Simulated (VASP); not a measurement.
Dielectric calculation, with input and output: ZnSe

ZnSe (F-43m, 2 atoms in the cell), computed with Kohn-Sham DFT of a periodic cell, r2SCAN, VASP PAW PBE potentials, recommended, no spin polarisation (VASP 6.6.1).

The structure derives from a Materials Project entry.

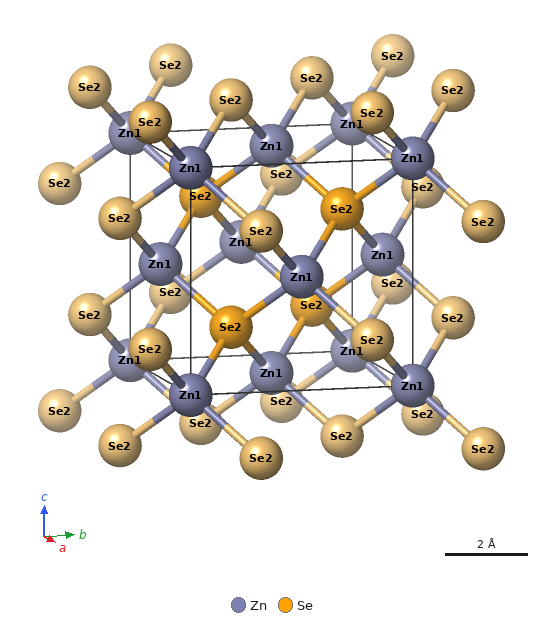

Figure 1. The structure as given in the input (ball-and-stick view of the cell 4 times as large as that of the calculation, set on its symmetry axes, seen slightly off an axis; neighbours outside the cell are drawn fainter; atoms are numbered from 1 in the order of the input). Near neighbours in the crystal (not all of them lie inside the picture): Zn has 4 Se at 2.44 Å; Se has 4 Zn at 2.44 Å.

## INCAR
```
PREC = Accurate ; ENCUT = 520
EDIFF = 1E-8 ; ISMEAR = 0
SIGMA = 0.02 ; LREAL = False
LASPH = True ; NELM = 80
ALGO = Normal ; ISIF = 2
LWAVE = False ; LCHARG = False
METAGGA = R2SCAN ; LMIXTAU = True
LCALCEPS = True
```

## KPOINTS
```
regular mesh
0
Gamma
  8 8 8
```

## POSCAR
```
ZnSe
1.0
    0.0000000000      2.8202400000      2.8202400000
    2.8202400000      0.0000000000      2.8202400000
    2.8202400000      2.8202400000      0.0000000000
Zn Se
1 1
Direct
    0.0000000000      0.0000000000      0.0000000000
    0.2500000000      0.2500000000      0.2500000000
```

Machine: 1 thread of Intel Xeon (Sapphire Rapids), 256 GiB of memory available, shared host.

Launched with:
```bash
cat potpaw_PBE.64/Zn/POTCAR potpaw_PBE.64/Se/POTCAR > POTCAR
mpirun -np 1 vasp_std > vasp.out
```

## OSZICAR
```
N       E                     dE             d eps       ncg     rms          rms(c)
DAV:   1     0.681662524218E+02    0.68166E+02   -0.93390E+03   754   0.160E+03
DAV:   2    -0.215822102357E+02   -0.89748E+02   -0.85352E+02   799   0.283E+02
DAV:   3    -0.276142461822E+02   -0.60320E+01   -0.60014E+01   904   0.735E+01
DAV:   4    -0.276789013119E+02   -0.64655E-01   -0.64628E-01   819   0.787E+00
DAV:   5    -0.276792046148E+02   -0.30330E-03   -0.30330E-03   924   0.529E-01    0.516E+00
DAV:   6    -0.248671731280E+02    0.28120E+01   -0.18376E+00   884   0.424E+01    0.495E+00
DAV:   7    -0.248246320787E+02    0.42541E-01   -0.48266E-01   754   0.141E+01    0.221E+00
DAV:   8    -0.248682612571E+02   -0.43629E-01   -0.15885E-01   754   0.448E+00    0.621E-01
DAV:   9    -0.248438871764E+02    0.24374E-01   -0.15839E-01   754   0.393E+00    0.212E-01
DAV:  10    -0.249059237979E+02   -0.62037E-01   -0.54069E-02   754   0.228E+00    0.977E-02
[... 58 further cycles ...]
DMP:   6    -0.249075510091E+02   -0.20775E-05   -0.13433E-05  1950   0.206E-05   0.250E-05
DMP:   7    -0.249075518594E+02   -0.85027E-06   -0.66353E-06  1950   0.120E-05   0.887E-06
DMP:   8    -0.249075522971E+02   -0.43777E-06   -0.37434E-06  1950   0.662E-06   0.528E-06
DMP:   9    -0.249075525472E+02   -0.25006E-06   -0.19495E-06  1950   0.329E-06   0.306E-06
DMP:  10    -0.249075526760E+02   -0.12884E-06   -0.10169E-06  1950   0.174E-06   0.154E-06
DMP:  11    -0.249075527438E+02   -0.67813E-07   -0.57449E-07  1950   0.979E-07   0.881E-07
DMP:  12    -0.249075527837E+02   -0.39851E-07   -0.32876E-07  1950   0.528E-07   0.565E-07
DMP:  13    -0.249075528070E+02   -0.23283E-07   -0.17676E-07  1950   0.269E-07   0.333E-07
DMP:  14    -0.249075528195E+02   -0.12533E-07   -0.95146E-08  1950   0.145E-07   0.180E-07
DMP:  15    -0.249075528265E+02   -0.70320E-08   -0.53653E-08  1950   0.797E-08   0.105E-07
   1 F= -.24907553E+02 E0= -.24907553E+02  d E =-.140951E-12
```

## Parts of OUTCAR
```
PREC = Accurate
   ENCUT = 520
   EDIFF = 1E-8
   ISMEAR = 0
   LREAL = False
   LASPH = True
   NELM = 80
   ISIF = 2
   METAGGA = R2SCAN

 ion  position               nearest neighbor table
   1  0.000  0.000  0.000-   2 2.44   2 2.44   2 2.44   2 2.44
   2  0.250  0.250  0.250-   1 2.44   1 2.44   1 2.44   1 2.44

  LATTYP: Found a face centered cubic cell.
 ALAT       =     5.6404800000

  Lattice vectors:

 A1 = (   0.0000000000,   2.8202400000,   2.8202400000)
 A2 = (   2.8202400000,   0.0000000000,   2.8202400000)
 A3 = (   2.8202400000,   2.8202400000,   0.0000000000)

Analysis of symmetry for initial positions (statically):
=====================================================================
 Subroutine PRICEL returns:
 Original cell was already a primitive cell.

 Routine SETGRP: Setting up the symmetry group for a
 face centered cubic supercell.

 Subroutine GETGRP returns: Found 24 space group operations
 (whereof 24 operations were pure point group operations)
 out of a pool of 48 trial point group operations.

The static configuration has the point symmetry T_d .

Analysis of symmetry for dynamics (positions and initial velocities):
=====================================================================
 Subroutine PRICEL returns:
 Original cell was already a primitive cell.

 Routine SETGRP: Setting up the symmetry group for a
 face centered cubic supercell.

 Subroutine GETGRP returns: Found 24 space group operations
 (whereof 24 operations were pure point group operations)
 out of a pool of 48 trial point group operations.

The dynamic configuration has the point symmetry T_d .

 Subroutine INISYM returns: Found 24 space group operations
 (whereof 24 operations are pure point group operations),
 and found     1 'primitive' translations

----------------------------------------------------------------------------------------

                                     Primitive cell

  volume of cell :      44.8630

  direct lattice vectors                    reciprocal lattice vectors
     0.000000000  2.820240000  2.820240000    -0.177289876  0.177289876  0.177289876
     2.820240000  0.000000000  2.820240000     0.177289876 -0.177289876  0.177289876
     2.820240000  2.820240000  0.000000000     0.177289876  0.177289876 -0.177289876

  length of vectors
     3.988421657  3.988421657  3.988421657     0.307075073  0.307075073  0.307075073

  position of ions in fractional coordinates (direct lattice)
     0.000000000  0.000000000  0.000000000
     0.250000000  0.250000000  0.250000000

  ion indices of the primitive-cell ions
   primitive index   ion index
                 1           1
                 2           2

----------------------------------------------------------------------------------------

 KPOINTS: regular mesh

Automatic generation of k-mesh.
 Grid dimensions read from file:
 generate k-points for:    8    8    8

 Generating k-lattice:

  Cartesian coordinates                     Fractional coordinates (reciprocal lattice)
    -0.022161235  0.022161235  0.022161235     0.125000000  0.000000000  0.000000000
     0.022161235 -0.022161235  0.022161235     0.000000000  0.125000000  0.000000000
     0.022161235  0.022161235 -0.022161235     0.000000000  0.000000000  0.125000000

  Length of vectors
     0.038384384  0.038384384  0.038384384

  Shift w.r.t. Gamma in fractional coordinates (k-lattice)
     0.000000000  0.000000000  0.000000000

 Subroutine IBZKPT returns following result:
 ===========================================

 Found     29 irreducible k-points:

 Following reciprocal coordinates:
            Coordinates               Weight
  0.000000  0.000000  0.000000      1.000000
  0.125000  0.000000  0.000000      8.000000
  0.250000  0.000000  0.000000      8.000000
  0.375000  0.000000  0.000000      8.000000
  0.500000  0.000000  0.000000      4.000000
  0.125000  0.125000  0.000000      6.000000
  0.250000  0.125000  0.000000     24.000000
  0.375000  0.125000  0.000000     24.000000
  0.500000  0.125000  0.000000     24.000000
 -0.375000  0.125000  0.000000     24.000000
 -0.250000  0.125000  0.000000     24.000000
 -0.125000  0.125000  0.000000     12.000000
  0.250000  0.250000  0.000000      6.000000
  0.375000  0.250000  0.000000     24.000000
  0.500000  0.250000  0.000000     24.000000
 -0.375000  0.250000  0.000000     24.000000
 -0.250000  0.250000  0.000000     12.000000
  0.375000  0.375000  0.000000      6.000000
  0.500000  0.375000  0.000000     24.000000
 -0.375000  0.375000  0.000000     12.000000
  0.500000  0.500000  0.000000      3.000000
  0.375000  0.250000  0.125000     24.000000
  0.500000  0.250000  0.125000     48.000000
 -0.375000  0.250000  0.125000     24.000000
 [... further k-points ...]
   k-points           NKPTS =     29   k-points in BZ     NKDIM =     29   number of bands    NBANDS=     13
   number of dos      NEDOS =    301   number of ions     NIONS =      2
   total plane-waves  NPLWV =  27000
   dimension x,y,z NGX =    30 NGY =   30 NGZ =   30
   dimension x,y,z NGXF=    60 NGYF=   60 NGZF=   60
   ions per type =               1   1
   NGX,Y,Z   is equivalent  to a cutoff of  12.50, 12.50, 12.50 a.u.
   NGXF,Y,Z  is equivalent  to a cutoff of  25.01, 25.01, 25.01 a.u.
 SYSTEM =  unknown system
   PREC   = accura    normal or accurate (medium, high low for compatibility)
   ISTART =      0    job   : 0-new  1-cont  2-samecut
   ICHARG =      2    charge: 1-file 2-atom 10-const
   ISPIN  =      1    spin polarized calculation?
   LNONCOLLINEAR =      F non collinear calculations
   LSORBIT =      F    spin-orbit coupling
   LASPH  =      T    aspherical Exc in radial PAW
   ENCUT  =  520.0 eV  38.22 Ry    6.18 a.u.   7.42  7.42  7.42*2*pi/ulx,y,z
   NELM   =     80;   NELMIN=  2; NELMDL= -5     # of ELM steps
   EDIFF  = 0.1E-07   stopping-criterion for ELM
   LREAL  =      F    real-space projection
   EDIFFG = 0.1E-06   stopping-criterion for IOM
   NSW    =      0    number of steps for IOM
   IBRION =     -1    ionic relax: 0-MD 1-quasi-New 2-CG
   NFREE  =      0    steps in history (QN), initial steepest desc. (CG)
   ISIF   =      2    stress and relaxation
   ISYM   =      2    0-nonsym 1-usesym 2-fastsym
   POTIM  = 0.5000    time-step for ionic-motion
   TEBEG  =    0.0;   TEEND  =   0.0 temperature during run
   PSTRESS=    0.0 pullay stress
   NELECT =      18.0000    total number of electrons
   NUPDOWN=      -1.0000    fix difference up-down
   EMIN   =  10.00;   EMAX   =-10.00  energy-range for DOS
   EFERMI =   0.00;   METHOD = LEGACY
   ISMEAR =     0;   SIGMA  =   0.02  broadening in eV -4-tet -1-fermi 0-gaus
   EFERMI_NEDOS =   21; number of points for ismear=-14 and -15
   IALGO  =     38    algorithm
   IMIX   =      4    mixing-type and parameters
     AMIX     =   0.40;   BMIX     =  1.00
     AMIX_MAG =   1.60;   BMIX_MAG =  1.00
  volume/ion in A,a.u.               =      22.43       151.38
  Fermi-wavevector in a.u.,A,eV,Ry     =   1.207451  2.281752 19.836457  1.457938
  Thomas-Fermi vector in A             =   2.343089
   LORBIT       =      0    0 simple, 1 ext, 2 COOP (PROOUT), +10 PAW based schemes
   METAGGA = R2SCAN    functional components
   LHFCALC =     F    Hartree Fock is set to
   AEXX    =    0.0000 exact exchange contribution
   IVDW    =     0    specifies the selected vdW correction
   LEPSILON=     F    determine dielectric tensor
   LRPA    =     F    only Hartree local field effects (RPA)
   LRPA       =     F
 non-spin polarized calculation
 Gauss-broadening in eV      SIGMA  =   0.02
  energy-cutoff  :      520.00
  volume of cell :       44.86
 maximum number of plane-waves:      1243
 NGX is ok and might be reduce to    30
   NGX = 15   NGY = 15   NGZ = 15

 number of electron      18.0000001 magnetization

 Free energy of the ion-electron system (eV)
  ---------------------------------------------------
  ext. energy  EPLUGINS =         0.00000000
  ---------------------------------------------------
  free energy    TOTEN  =       -24.90755283 eV

  energy without entropy =      -24.90755283  energy(sigma->0) =      -24.90755283

 E-fermi :   1.5129     XC(G=0):  -9.9904

 val. band max:        1.4236950681   @ k =   0.0000   0.0000   0.0000
 cond. band min:   10000.0000000000   @ k =   0.0000   0.0000   0.0000
 fundamental gap:   9998.5763049319
 Fermi energy:         1.5128897303

 k-point     1 :       0.0000    0.0000    0.0000
  band No.  band energies     occupation
      1     -12.3871      2.00000
      2      -5.3238      2.00000
      3      -5.3232      2.00000
      4      -5.3227      2.00000
      5      -4.9013      2.00000
      6      -4.9013      2.00000
      7       1.4233      2.00000
      8       1.4235      2.00000
      9       1.4237      2.00000
     10   10000.0000      0.00000
     11   10000.0000      0.00000
     12   10000.0000      0.00000
     13   10000.0000      0.00000

 k-point     2 :       0.1250    0.0000    0.0000
  band No.  band energies     occupation
      1     -12.2801      2.00000
      2      -5.3152      2.00000
      3      -5.3060      2.00000
      4      -5.3054      2.00000
      5      -4.9028      2.00000
      6      -4.9027      2.00000
      7       0.1602      2.00000
      8       1.2661      2.00000
      9       1.2662      2.00000
     10   10000.0000      0.00000
     11   10000.0000      0.00000
     12   10000.0000      0.00000
     13   10000.0000      0.00000

 k-point     3 :       0.2500    0.0000    0.0000
  band No.  band energies     occupation
      1     -12.0020      2.00000
      2      -5.2673      2.00000
      3      -5.2668      2.00000
      4      -5.2542      2.00000
      5      -4.9015      2.00000
      6      -4.9013      2.00000
      7      -1.6492      2.00000
      8       0.9282      2.00000
      9       0.9283      2.00000
     10   10000.0000      0.00000
     11   10000.0000      0.00000
     12   10000.0000      0.00000
     13   10000.0000      0.00000

 k-point     4 :       0.3750    0.0000    0.0000
  band No.  band energies     occupation
      1     -11.6891      2.00000
      2      -5.2352      2.00000
      3      -5.2349      2.00000
      4      -5.0439      2.00000
      5      -4.8912      2.00000
      6      -4.8907      2.00000
      7      -3.1774      2.00000
      8       0.6323      2.00000
      9       0.6323      2.00000
     10   10000.0000      0.00000
     11   10000.0000      0.00000
     12   10000.0000      0.00000
     13   10000.0000      0.00000

 k-point     5 :       0.5000    0.0000    0.0000
  band No.  band energies     occupation
      1     -11.5465      2.00000
      2      -5.2244      2.00000
      3      -5.2242      2.00000
      4      -4.8836      2.00000
      5      -4.8830      2.00000
      6      -4.7412      2.00000
      7      -3.9754      2.00000
      8       0.5187      2.00000
      9       0.5187      2.00000
     10   10000.0000      0.00000
     11   10000.0000      0.00000
     12   10000.0000      0.00000
     13   10000.0000      0.00000

 [... the levels of 18 k-points are left out ...]

 k-point    24 :      -0.3750    0.2500    0.1250
  band No.  band energies     occupation
      1     -11.4059      2.00000
      2      -5.2055      2.00000
      3      -5.1665      2.00000
      4      -4.9387      2.00000
      5      -4.8953      2.00000
      6      -4.6886      2.00000
      7      -3.6095      2.00000
      8      -1.0558      2.00000
      9      -0.1013      2.00000
     10   10000.0000      0.00000
     11   10000.0000      0.00000
     12   10000.0000      0.00000
     13   10000.0000      0.00000

 [... further k-points ...]

------------------------ aborting loop because EDIFF is reached ----------------------------------------

            Ionic dipole moment: p[ion]=(     8.46072     8.46072     8.46072 ) |e| Angst

 Total electronic dipole moment: p[elc]=(     0.00651     0.00651     0.01963 ) |e| Angst

 MACROSCOPIC STATIC DIELECTRIC TENSOR (including local field effects)
 ------------------------------------------------------
           6.295319     0.000000     0.000000
           0.000000     6.295319     0.000000
           0.000000    -0.000000     6.295319
 ------------------------------------------------------

 PIEZOELECTRIC TENSOR (including local field effects) (e Angst)
          XX          YY          ZZ          XY          YZ          ZX
  --------------------------------------------------------------------------------
  x    -0.00000    -0.00000    -0.00000    -0.00000    -1.88899     0.00000
  y     0.00000     0.00000     0.00000     0.00000     0.00000    -1.88899
  z     0.00000     0.00000     0.00000    -1.88899    -0.00000    -0.00000

 PIEZOELECTRIC TENSOR (including local field effects) (C/m^2)
          XX          YY          ZZ          XY          YZ          ZX
  --------------------------------------------------------------------------------
  x    -0.00000    -0.00000    -0.00000    -0.00000    -0.67461     0.00000
  y     0.00000     0.00000     0.00000     0.00000     0.00000    -0.67461
  z     0.00000     0.00000     0.00000    -0.67461    -0.00000    -0.00000

 BORN EFFECTIVE CHARGES (including local field effects) (in |e|, cummulative output)
 ---------------------------------------------------------------------------------
 ion    1
    1     2.03187     0.00000    -0.00000
    2     0.00000     2.03187     0.00000
    3    -0.00000     0.00000     2.03187
 ion    2
    1    -2.03187     0.00000     0.00000
    2     0.00000    -2.03187     0.00000
    3    -0.00000     0.00000    -2.03187

  FORCE on cell =-STRESS in cart. coord.  units (eV):
  Direction    XX          YY          ZZ          XY          YZ          ZX
  --------------------------------------------------------------------------------------
  -------------------------------------------------------------------------------------
  Total        0.2785890      0.2785890      0.2785890      0.0000000      0.0000000      0.0000000
  in kB        9.9491588      9.9491588      9.9491588      0.0000000      0.0000000      0.0000000
  external PRESSURE =       9.9491588 kB  Pullay stress =       0.0000000 kB

 VOLUME and BASIS-vectors are now :
 -----------------------------------------------------------------------------
  energy-cutoff  :      520.00
  volume of cell :       44.86
      direct lattice vectors                 reciprocal lattice vectors
     0.000000000  2.820240000  2.820240000    -0.177289876  0.177289876  0.177289876
     2.820240000  0.000000000  2.820240000     0.177289876 -0.177289876  0.177289876
     2.820240000  2.820240000  0.000000000     0.177289876  0.177289876 -0.177289876

 POSITION                                       TOTAL-FORCE (eV/Angst)
 -----------------------------------------------------------------------------------
      0.00000      0.00000      0.00000        -0.000000     -0.000000     -0.000000
      1.41012      1.41012      1.41012         0.000000      0.000000      0.000000
 -----------------------------------------------------------------------------------
    total drift:                                0.000025      0.000025      0.000025

  FREE ENERGIE OF THE ION-ELECTRON SYSTEM (eV)
  ---------------------------------------------------
  free  energy   TOTEN  =       -24.9075528265 eV

  energy  without entropy=      -24.9075528265  energy(sigma->0) =      -24.90755283
```

## CONTCAR
```
ZnSe
   1.00000000000000
     0.0000000000000000    2.8202400000000001    2.8202400000000001
     2.8202400000000001    0.0000000000000000    2.8202400000000001
     2.8202400000000001    2.8202400000000001    0.0000000000000000
  Zn              Se
     1     1
Direct
     0.0000000000000000    0.0000000000000000    0.0000000000000000
     0.2500000000000000    0.2500000000000000    0.2500000000000000

  0.00000000E+00  0.00000000E+00  0.00000000E+00
  0.00000000E+00  0.00000000E+00  0.00000000E+00
```

## Key numbers

| quantity | value |
| --- | --- |
| outcome | converged |
| space group (tolerance 0.01 Å) | F-43m (216) |
| electrons treated | 18 |
| Fermi energy of the self-consistent step | 1.513 eV |
| gap on the k-point mesh | 1.93 eV |
| ε∞ (xx, yy, zz) | 6.30, 6.30, 6.30 |
| wall time | 60 min |
| peak memory | 0.51 GiB |

Where the log of VASP gives a gap of about 10000 eV, its empty bands hold a placeholder energy. The results here don't use that gap.

A closer look at the VASP input:

The output of the VASP run above holds a warning:

```
One or more components of EFIELD_PEAD are too large for comfort. In
all probability, you are too near to the onset of Zener tunneling.
Possible SOLUTIONS:
) Choose a smaller electric field.
) Use a less dense grid of k-points.
```

The finite field is too strong for this gap and k mesh. Near the onset of Zener tunnelling the polarised state is no longer stable, and the response needn't be linear. A weaker field also needs a tight EDIFF, as the signal shrinks with it.

So the calculation was run again with this line in the INCAR, and nothing else changed:

```
EFIELD_PEAD = 0.002 0.002 0.002
```

The warning no longer appears.

|  | first run | second run |
| --- | --- | --- |
| electronic dielectric constant, mean of the diagonal | 6.30 | 6.33 |
| largest Born charge in size, mean of the diagonal (e) | 2.03 | 2.09 |

With the change the largest Born charge rises by 0.06 e. The weaker field's signal is nearer the noise of the electronic convergence, so the difference is a guide to the uncertainty rather than a correction.

Both runs used VASP 6.6.1, the later one in a build with local bug fixes that don't change this comparison. The second took 49 min on one core of an Intel Xeon Platinum 8375C, on a shared host.
